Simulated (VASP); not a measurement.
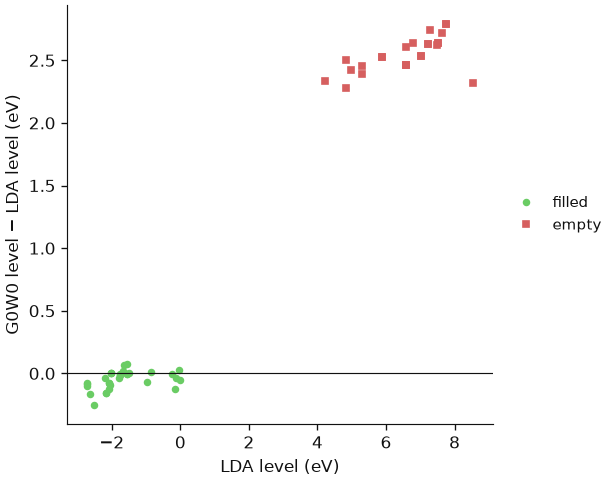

Change of each level from LDA to G0W0 against its LDA energy, both sets counted from their own valence top.

System: fluorite-type PbF2, space group Fm-3m, 3 atoms in the primitive cell; cubic a = 5.927 Å. Starting point: LDA, VASP PAW LDA potentials, release 64 (Pb_d_GW, F_GW), no spin polarisation, no spin-orbit coupling, 4×4×4 k mesh, 500 eV cutoff, Gaussian smearing of 0.01 eV (VASP). Many-body step: G0W0 with cutoff of the response function 100 eV, frequency points 64, empty bands 118 and GW iterations 1.

Question: By how much does the gap open?

Answer: Over the k points that were corrected, the smallest gap goes from 4.23 eV in LDA (W to X) to 6.56 eV in G0W0 (L to X), a change of +2.33 eV (+55 %).

Question: What are the quasiparticle weights at the band edges?

Answer: The quasiparticle weight (renormalisation factor) lies between 0.75 and 0.85 for the top filled and first empty levels.

Question: Is the correction a rigid shift of the empty levels?

Answer: Counted from the valence top, the lowest empty level moves by +2.33 eV at X, +2.50 eV at L and +2.53 eV at W; over the 8 points that were corrected the shifts run from +2.28 to +2.53 eV: a spread of 0.25 eV on a mean of 2.42 eV, so one scissor shift describes this level only roughly. The top filled level also moves against the valence top, by −0.13 eV at X.

```csv
k point,LDA direct gap (eV),G0W0 direct gap (eV)
X,4.38,6.84
L,4.85,7.33
W,5.89,8.47
```

The k mesh is coarse (spacing up to 0.46 Å⁻¹), so the values aren't converged. Bands, screening cutoff and mesh are small and nothing is extrapolated, so the quasiparticle values aren't converged. Spin-orbit coupling is left out, which matters for Pb.

Run time: the VASP run behind this (3 atoms in its input) took 6.1 min of wall time on one MPI rank of Intel Xeon Platinum 8375C (Ice Lake). Launch command: `mpirun -np 1 vasp_std > vasp.out`. The host was shared with other jobs, which can slow a run.

A second look at the settings:

A setting needs another look in the VASP run above. The frequency grid, with NOMEGA = 64 and OMEGAMAX left to VASP, is too coarse.

The run was repeated with these lines in the INCAR, and nothing else changed:

```
NOMEGA = 96
OMEGAMAX = 30
```

A third run, with NOMEGA = 192, tests whether that is enough.

|  | first run | second run | third run |
| --- | --- | --- | --- |
| quasiparticle gap (eV) | 6.56 | 6.16 | 6.15 |
| least direct quasiparticle gap (eV) | 6.84 | 6.46 | 6.45 |

The coarse grid made the gap 0.40 eV wider than the second run's. Refining further moves it by only 0.01 eV, so about 6.15 eV is the value to keep from these settings. The k mesh, the bands and the response cutoff are unchanged, so this says nothing about their convergence.

All runs used VASP 6.6.1, the later ones in a build with local bug fixes that don't change this comparison. The second took 242 s on one core of an Intel Xeon 6975P-C, on a shared host.
